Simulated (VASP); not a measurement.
# Run report: GaP, dielectric calculation

System: GaP (F-43m, 2 atoms in the cell).
Method: Kohn-Sham DFT of a periodic cell, r2SCAN, VASP PAW PBE potentials, recommended, no spin polarisation (VASP 6.6.1).

The structure derives from a Materials Project entry.

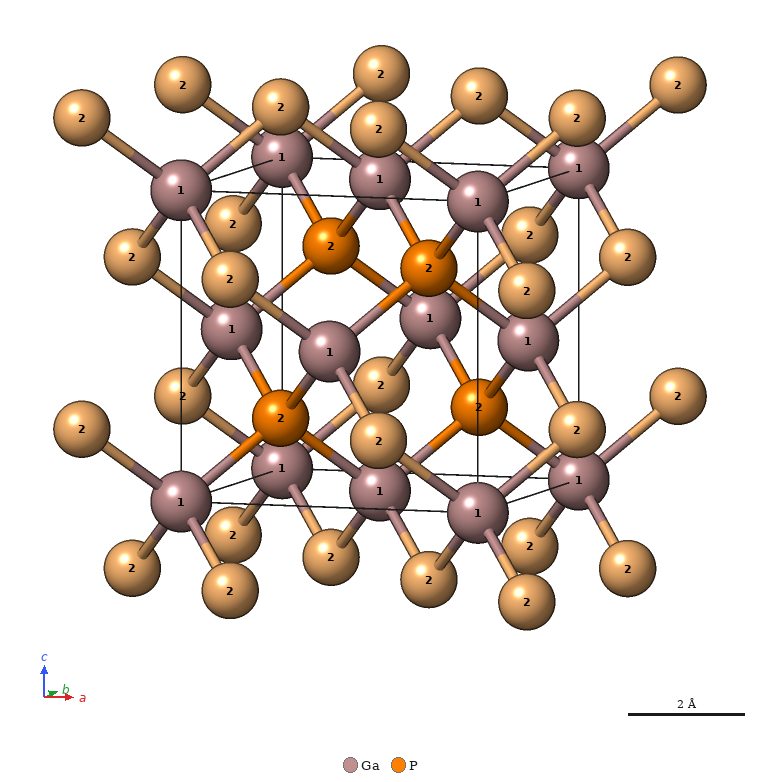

Fig. 1: The structure (ball-and-stick view of the cell 4 times as large as that of the calculation, set on its symmetry axes, seen slightly off an axis; neighbours outside the cell are drawn fainter; atoms are numbered from 1 in the order of the input). Near neighbours in the crystal (not all of them lie inside the picture): Ga has 4 P at 2.35 Å; P has 4 Ga at 2.35 Å.

INCAR
```
PREC = Accurate
ENCUT = 520
EDIFF = 1E-8
ISMEAR = 0
SIGMA = 0.02
LREAL = False
LASPH = True
NELM = 80
ALGO = Normal
ISIF = 2
LWAVE = False
LCHARG = False
METAGGA = R2SCAN
LMIXTAU = True
LCALCEPS = True
```

KPOINTS
```
Automatic mesh
0
Gamma
  8 8 8
```

POSCAR
```
GaP
1.0
    0.0000000000      2.7183900000      2.7183900000
    2.7183900000      0.0000000000      2.7183900000
    2.7183900000      2.7183900000      0.0000000000
Ga P
1 1
Direct
    0.0000000000      0.0000000000      0.0000000000
    0.7500000000      0.7500000000      0.7500000000
```

Run on 1 thread of AMD EPYC (Zen 5), 176 GiB of memory available, shared host.

Command:
```bash
cat potpaw_PBE.64/Ga_d/POTCAR potpaw_PBE.64/P/POTCAR > POTCAR
mpirun -np 1 vasp_std > vasp.out
```

OSZICAR
```
N       E                     dE             d eps       ncg     rms          rms(c)
DAV:   1     0.672284022829E+02    0.67228E+02   -0.96519E+03   762   0.207E+03
DAV:   2    -0.176488130290E+02   -0.84877E+02   -0.80774E+02   814   0.334E+02
DAV:   3    -0.236342404226E+02   -0.59854E+01   -0.59531E+01   964   0.776E+01
DAV:   4    -0.237359219754E+02   -0.10168E+00   -0.10163E+00   881   0.107E+01
DAV:   5    -0.237386183345E+02   -0.26964E-02   -0.26962E-02   973   0.149E+00    0.487E+00
DAV:   6    -0.214284645516E+02    0.23102E+01   -0.69041E-01   930   0.192E+01    0.317E+00
DAV:   7    -0.215985720283E+02   -0.17011E+00   -0.45599E-01   924   0.787E+00    0.155E+00
DAV:   8    -0.214398283683E+02    0.15874E+00   -0.11566E-01   789   0.479E+00    0.105E+00
DAV:   9    -0.214493211855E+02   -0.94928E-02   -0.19486E-01   759   0.484E+00    0.261E-01
DAV:  10    -0.214565538473E+02   -0.72327E-02   -0.15310E-01   764   0.415E+00    0.122E-01
[... 56 further cycles ...]
DMP:   6    -0.214624982338E+02   -0.42967E-05   -0.27284E-05  1950   0.312E-05   0.713E-05
DMP:   7    -0.214625002065E+02   -0.19727E-05   -0.12448E-05  1950   0.153E-05   0.305E-05
DMP:   8    -0.214625011036E+02   -0.89705E-06   -0.61056E-06  1950   0.814E-06   0.137E-05
DMP:   9    -0.214625015408E+02   -0.43722E-06   -0.29432E-06  1950   0.395E-06   0.656E-06
DMP:  10    -0.214625017448E+02   -0.20399E-06   -0.13688E-06  1950   0.194E-06   0.286E-06
DMP:  11    -0.214625018384E+02   -0.93647E-07   -0.70928E-07  1950   0.110E-06   0.129E-06
DMP:  12    -0.214625018888E+02   -0.50340E-07   -0.41305E-07  1950   0.632E-07   0.771E-07
DMP:  13    -0.214625019186E+02   -0.29811E-07   -0.22991E-07  1950   0.327E-07   0.477E-07
DMP:  14    -0.214625019351E+02   -0.16545E-07   -0.12375E-07  1950   0.172E-07   0.265E-07
DMP:  15    -0.214625019444E+02   -0.92318E-08   -0.67727E-08  1950   0.927E-08   0.147E-07
   1 F= -.21462502E+02 E0= -.21462502E+02  d E =-.264754E-14
```

Parts of OUTCAR
```
PREC = Accurate
   ENCUT = 520
   EDIFF = 1E-8
   ISMEAR = 0
   LREAL = False
   LASPH = True
   NELM = 80
   ISIF = 2
   METAGGA = R2SCAN

 ion  position               nearest neighbor table
   1  0.000  0.000  0.000-   2 2.35   2 2.35   2 2.35   2 2.35
   2  0.750  0.750  0.750-   1 2.35   1 2.35   1 2.35   1 2.35

  LATTYP: Found a face centered cubic cell.
 ALAT       =     5.4367800000

  Lattice vectors:

 A1 = (   0.0000000000,   2.7183900000,   2.7183900000)
 A2 = (   2.7183900000,   0.0000000000,   2.7183900000)
 A3 = (   2.7183900000,   2.7183900000,   0.0000000000)

Analysis of symmetry for initial positions (statically):
=====================================================================
 Subroutine PRICEL returns:
 Original cell was already a primitive cell.

 Routine SETGRP: Setting up the symmetry group for a
 face centered cubic supercell.

 Subroutine GETGRP returns: Found 24 space group operations
 (whereof 24 operations were pure point group operations)
 out of a pool of 48 trial point group operations.

The static configuration has the point symmetry T_d .

Analysis of symmetry for dynamics (positions and initial velocities):
=====================================================================
 Subroutine PRICEL returns:
 Original cell was already a primitive cell.

 Routine SETGRP: Setting up the symmetry group for a
 face centered cubic supercell.

 Subroutine GETGRP returns: Found 24 space group operations
 (whereof 24 operations were pure point group operations)
 out of a pool of 48 trial point group operations.

The dynamic configuration has the point symmetry T_d .

 Subroutine INISYM returns: Found 24 space group operations
 (whereof 24 operations are pure point group operations),
 and found     1 'primitive' translations

----------------------------------------------------------------------------------------

                                     Primitive cell

  volume of cell :      40.1759

  direct lattice vectors                    reciprocal lattice vectors
     0.000000000  2.718390000  2.718390000    -0.183932401  0.183932401  0.183932401
     2.718390000  0.000000000  2.718390000     0.183932401 -0.183932401  0.183932401
     2.718390000  2.718390000  0.000000000     0.183932401  0.183932401 -0.183932401

  length of vectors
     3.844384006  3.844384006  3.844384006     0.318580264  0.318580264  0.318580264

  position of ions in fractional coordinates (direct lattice)
     0.000000000  0.000000000  0.000000000
     0.750000000  0.750000000  0.750000000

  ion indices of the primitive-cell ions
   primitive index   ion index
                 1           1
                 2           2

----------------------------------------------------------------------------------------

 KPOINTS: Automatic mesh

Automatic generation of k-mesh.
 Grid dimensions read from file:
 generate k-points for:    8    8    8

 Generating k-lattice:

  Cartesian coordinates                     Fractional coordinates (reciprocal lattice)
    -0.022991550  0.022991550  0.022991550     0.125000000  0.000000000  0.000000000
     0.022991550 -0.022991550  0.022991550     0.000000000  0.125000000  0.000000000
     0.022991550  0.022991550 -0.022991550     0.000000000  0.000000000  0.125000000

  Length of vectors
     0.039822533  0.039822533  0.039822533

  Shift w.r.t. Gamma in fractional coordinates (k-lattice)
     0.000000000  0.000000000  0.000000000

 Subroutine IBZKPT returns following result:
 ===========================================

 Found     29 irreducible k-points:

 Following reciprocal coordinates:
            Coordinates               Weight
  0.000000  0.000000  0.000000      1.000000
  0.125000  0.000000  0.000000      8.000000
  0.250000  0.000000  0.000000      8.000000
  0.375000  0.000000  0.000000      8.000000
  0.500000  0.000000  0.000000      4.000000
  0.125000  0.125000  0.000000      6.000000
  0.250000  0.125000  0.000000     24.000000
  0.375000  0.125000  0.000000     24.000000
  0.500000  0.125000  0.000000     24.000000
 -0.375000  0.125000  0.000000     24.000000
 -0.250000  0.125000  0.000000     24.000000
 -0.125000  0.125000  0.000000     12.000000
  0.250000  0.250000  0.000000      6.000000
  0.375000  0.250000  0.000000     24.000000
  0.500000  0.250000  0.000000     24.000000
 -0.375000  0.250000  0.000000     24.000000
 -0.250000  0.250000  0.000000     12.000000
  0.375000  0.375000  0.000000      6.000000
  0.500000  0.375000  0.000000     24.000000
 -0.375000  0.375000  0.000000     12.000000
  0.500000  0.500000  0.000000      3.000000
  0.375000  0.250000  0.125000     24.000000
  0.500000  0.250000  0.125000     48.000000
 -0.375000  0.250000  0.125000     24.000000
 [... further k-points ...]
   k-points           NKPTS =     29   k-points in BZ     NKDIM =     29   number of bands    NBANDS=     13
   number of dos      NEDOS =    301   number of ions     NIONS =      2
   total plane-waves  NPLWV =  27000
   dimension x,y,z NGX =    30 NGY =   30 NGZ =   30
   dimension x,y,z NGXF=    60 NGYF=   60 NGZF=   60
   ions per type =               1   1
   NGX,Y,Z   is equivalent  to a cutoff of  12.97, 12.97, 12.97 a.u.
   NGXF,Y,Z  is equivalent  to a cutoff of  25.95, 25.95, 25.95 a.u.
 SYSTEM =  unknown system
   PREC   = accura    normal or accurate (medium, high low for compatibility)
   ISTART =      0    job   : 0-new  1-cont  2-samecut
   ICHARG =      2    charge: 1-file 2-atom 10-const
   ISPIN  =      1    spin polarized calculation?
   LNONCOLLINEAR =      F non collinear calculations
   LSORBIT =      F    spin-orbit coupling
   LASPH  =      T    aspherical Exc in radial PAW
   ENCUT  =  520.0 eV  38.22 Ry    6.18 a.u.   7.15  7.15  7.15*2*pi/ulx,y,z
   NELM   =     80;   NELMIN=  2; NELMDL= -5     # of ELM steps
   EDIFF  = 0.1E-07   stopping-criterion for ELM
   LREAL  =      F    real-space projection
   EDIFFG = 0.1E-06   stopping-criterion for IOM
   NSW    =      0    number of steps for IOM
   IBRION =     -1    ionic relax: 0-MD 1-quasi-New 2-CG
   NFREE  =      0    steps in history (QN), initial steepest desc. (CG)
   ISIF   =      2    stress and relaxation
   ISYM   =      2    0-nonsym 1-usesym 2-fastsym
   POTIM  = 0.5000    time-step for ionic-motion
   TEBEG  =    0.0;   TEEND  =   0.0 temperature during run
   PSTRESS=    0.0 pullay stress
   NELECT =      18.0000    total number of electrons
   NUPDOWN=      -1.0000    fix difference up-down
   EMIN   =  10.00;   EMAX   =-10.00  energy-range for DOS
   EFERMI =   0.00;   METHOD = LEGACY
   ISMEAR =     0;   SIGMA  =   0.02  broadening in eV -4-tet -1-fermi 0-gaus
   EFERMI_NEDOS =   21; number of points for ismear=-14 and -15
   IALGO  =     38    algorithm
   IMIX   =      4    mixing-type and parameters
     AMIX     =   0.40;   BMIX     =  1.00
     AMIX_MAG =   1.60;   BMIX_MAG =  1.00
  volume/ion in A,a.u.               =      20.09       135.56
  Fermi-wavevector in a.u.,A,eV,Ry     =   1.252691  2.367242 21.350730  1.569234
  Thomas-Fermi vector in A             =   2.386579
   LORBIT       =      0    0 simple, 1 ext, 2 COOP (PROOUT), +10 PAW based schemes
   METAGGA = R2SCAN    functional components
   LHFCALC =     F    Hartree Fock is set to
   AEXX    =    0.0000 exact exchange contribution
   IVDW    =     0    specifies the selected vdW correction
   LEPSILON=     F    determine dielectric tensor
   LRPA    =     F    only Hartree local field effects (RPA)
   LRPA       =     F
 non-spin polarized calculation
 Gauss-broadening in eV      SIGMA  =   0.02
  energy-cutoff  :      520.00
  volume of cell :       40.18
 maximum number of plane-waves:      1106
 NGX is ok and might be reduce to    30
   NGX = 15   NGY = 15   NGZ = 15

 Total electronic dipole moment: p[elc]=(    -0.00783    -0.00783    -0.00783 ) |e| Angst

 number of electron      17.9999987 magnetization

 Free energy of the ion-electron system (eV)
  ---------------------------------------------------
  ext. energy  EPLUGINS =         0.00000000
  ---------------------------------------------------
  free energy    TOTEN  =       -21.46250194 eV

  energy without entropy =      -21.46250194  energy(sigma->0) =      -21.46250194

 E-fermi :   4.6381     XC(G=0): -10.5859

 val. band max:        4.5403857941   @ k =   0.0000   0.0000   0.0000
 cond. band min:   10000.0000000000   @ k =   0.0000   0.0000   0.0000
 fundamental gap:   9995.4596142059
 Fermi energy:         4.6381406371

 k-point     1 :       0.0000    0.0000    0.0000
  band No.  band energies     occupation
      1     -10.4624      2.00000
      2     -10.4618      2.00000
      3     -10.4611      2.00000
      4     -10.3456      2.00000
      5     -10.3456      2.00000
      6      -8.5405      2.00000
      7       4.5401      2.00000
      8       4.5404      2.00000
      9       4.5404      2.00000
     10   10000.0000      0.00000
     11   10000.0000      0.00000
     12   10000.0000      0.00000
     13   10000.0000      0.00000

 k-point     2 :       0.1250    0.0000    0.0000
  band No.  band energies     occupation
      1     -10.4783      2.00000
      2     -10.4572      2.00000
      3     -10.4564      2.00000
      4     -10.3456      2.00000
      5     -10.3456      2.00000
      6      -8.3246      2.00000
      7       2.9126      2.00000
      8       4.2988      2.00000
      9       4.2992      2.00000
     10   10000.0000      0.00000
     11   10000.0000      0.00000
     12   10000.0000      0.00000
     13   10000.0000      0.00000

 k-point     3 :       0.2500    0.0000    0.0000
  band No.  band energies     occupation
      1     -10.5141      2.00000
      2     -10.4460      2.00000
      3     -10.4454      2.00000
      4     -10.3443      2.00000
      5     -10.3441      2.00000
      6      -7.7160      2.00000
      7       0.5564      2.00000
      8       3.8423      2.00000
      9       3.8427      2.00000
     10   10000.0000      0.00000
     11   10000.0000      0.00000
     12   10000.0000      0.00000
     13   10000.0000      0.00000

 k-point     4 :       0.3750    0.0000    0.0000
  band No.  band energies     occupation
      1     -10.5452      2.00000
      2     -10.4372      2.00000
      3     -10.4367      2.00000
      4     -10.3405      2.00000
      5     -10.3401      2.00000
      6      -6.8703      2.00000
      7      -1.4377      2.00000
      8       3.4875      2.00000
      9       3.4880      2.00000
     10   10000.0000      0.00000
     11   10000.0000      0.00000
     12   10000.0000      0.00000
     13   10000.0000      0.00000

 k-point     5 :       0.5000    0.0000    0.0000
  band No.  band energies     occupation
      1     -10.5572      2.00000
      2     -10.4343      2.00000
      3     -10.4339      2.00000
      4     -10.3380      2.00000
      5     -10.3376      2.00000
      6      -6.3530      2.00000
      7      -2.3496      2.00000
      8       3.3596      2.00000
      9       3.3601      2.00000
     10   10000.0000      0.00000
     11   10000.0000      0.00000
     12   10000.0000      0.00000
     13   10000.0000      0.00000

 [... the levels of 18 k-points are left out ...]

 k-point    24 :      -0.3750    0.2500    0.1250
  band No.  band energies     occupation
      1     -10.5650      2.00000
      2     -10.4264      2.00000
      3     -10.4143      2.00000
      4     -10.3511      2.00000
      5     -10.3377      2.00000
      6      -5.9255      2.00000
      7      -2.1128      2.00000
      8       1.2233      2.00000
      9       2.5090      2.00000
     10   10000.0000      0.00000
     11   10000.0000      0.00000
     12   10000.0000      0.00000
     13   10000.0000      0.00000

 [... further k-points ...]

------------------------ aborting loop because EDIFF is reached ----------------------------------------

            Ionic dipole moment: p[ion]=(    -6.79597    -6.79597    -6.79597 ) |e| Angst

 Total electronic dipole moment: p[elc]=(    -0.00782    -0.00782     0.01031 ) |e| Angst

 MACROSCOPIC STATIC DIELECTRIC TENSOR (including local field effects)
 ------------------------------------------------------
           9.170209     0.000000     0.000000
           0.000000     9.170209     0.000000
           0.000000     0.000000     9.170209
 ------------------------------------------------------

 PIEZOELECTRIC TENSOR (including local field effects) (e Angst)
          XX          YY          ZZ          XY          YZ          ZX
  --------------------------------------------------------------------------------
  x     0.00000     0.00000     0.00000     0.00000     1.97825     0.00000
  y     0.00000     0.00000     0.00000    -0.00000     0.00000     1.97825
  z     0.00000     0.00000     0.00000     1.97825     0.00000     0.00000

 PIEZOELECTRIC TENSOR (including local field effects) (C/m^2)
          XX          YY          ZZ          XY          YZ          ZX
  --------------------------------------------------------------------------------
  x     0.00000     0.00000     0.00000     0.00000     0.78891     0.00000
  y     0.00000     0.00000     0.00000    -0.00000     0.00000     0.78891
  z     0.00000     0.00000     0.00000     0.78891     0.00000     0.00000

 BORN EFFECTIVE CHARGES (including local field effects) (in |e|, cummulative output)
 ---------------------------------------------------------------------------------
 ion    1
    1     2.15409     0.00000     0.00000
    2     0.00000     2.15409    -0.00000
    3     0.00000     0.00000     2.15409
 ion    2
    1    -2.15409     0.00000     0.00000
    2     0.00000    -2.15409     0.00000
    3     0.00000     0.00000    -2.15409

  FORCE on cell =-STRESS in cart. coord.  units (eV):
  Direction    XX          YY          ZZ          XY          YZ          ZX
  --------------------------------------------------------------------------------------
  -------------------------------------------------------------------------------------
  Total        0.1655618      0.1655618      0.1655618     -0.0000000      0.0000000     -0.0000000
  in kB        6.6024531      6.6024531      6.6024531     -0.0000000      0.0000000     -0.0000000
  external PRESSURE =       6.6024531 kB  Pullay stress =       0.0000000 kB

 VOLUME and BASIS-vectors are now :
 -----------------------------------------------------------------------------
  energy-cutoff  :      520.00
  volume of cell :       40.18
      direct lattice vectors                 reciprocal lattice vectors
     0.000000000  2.718390000  2.718390000    -0.183932401  0.183932401  0.183932401
     2.718390000  0.000000000  2.718390000     0.183932401 -0.183932401  0.183932401
     2.718390000  2.718390000  0.000000000     0.183932401  0.183932401 -0.183932401

 POSITION                                       TOTAL-FORCE (eV/Angst)
 -----------------------------------------------------------------------------------
      0.00000      0.00000      0.00000         0.000000     -0.000000     -0.000000
      4.07759      4.07759      4.07759        -0.000000      0.000000      0.000000
 -----------------------------------------------------------------------------------
    total drift:                               -0.000011     -0.000011     -0.000011

  FREE ENERGIE OF THE ION-ELECTRON SYSTEM (eV)
  ---------------------------------------------------
  free  energy   TOTEN  =       -21.4625019444 eV

  energy  without entropy=      -21.4625019444  energy(sigma->0) =      -21.46250194
```

CONTCAR
```
GaP
   1.00000000000000
     0.0000000000000000    2.7183899999999999    2.7183899999999999
     2.7183899999999999    0.0000000000000000    2.7183899999999999
     2.7183899999999999    2.7183899999999999    0.0000000000000000
  Ga              P
     1     1
Direct
     0.0000000000000000    0.0000000000000000    0.0000000000000000
     0.7500000000000000    0.7500000000000000    0.7500000000000000

  0.00000000E+00  0.00000000E+00  0.00000000E+00
  0.00000000E+00  0.00000000E+00  0.00000000E+00
```

Summary

```csv
quantity,value
outcome,converged
space group (tolerance 0.01 Å),F-43m (216)
electrons treated,18
Fermi energy of the self-consistent step,4.638 eV
gap on the k-point mesh,1.89 eV
"ε∞ (xx, yy, zz)","9.17, 9.17, 9.17"
wall time,50 min
peak memory,0.44 GiB
```

Where the log of VASP gives a gap of about 10000 eV, its empty bands hold a placeholder energy. The results here don't use that gap.

Follow-up:

The output of the VASP run above holds a warning:

```
One or more components of EFIELD_PEAD are too large for comfort. In
all probability, you are too near to the onset of Zener tunneling.
Possible SOLUTIONS:
) Choose a smaller electric field.
) Use a less dense grid of k-points.
```

The finite field is too strong for this gap and k mesh. Near the onset of Zener tunnelling the polarised state is no longer stable, and the response needn't be linear. A weaker field also needs a tight EDIFF, as the signal shrinks with it.

The run was repeated with this line in the INCAR, and nothing else changed:

```
EFIELD_PEAD = 0.002 0.002 0.002
```

The warning no longer appears.

|  | first run | second run |
| --- | --- | --- |
| electronic dielectric constant, mean of the diagonal | 9.17 | 9.18 |
| largest Born charge in size, mean of the diagonal (e) | 2.15 | 2.20 |

With the change the largest Born charge rises by 0.05 e. The weaker field's signal is nearer the noise of the electronic convergence, so the difference is a guide to the uncertainty rather than a correction.

Both runs used VASP 6.6.1, the later one in a build with local bug fixes that don't change this comparison. The second took 19 min on one core of an Intel Xeon 6975P-C, on a shared host.
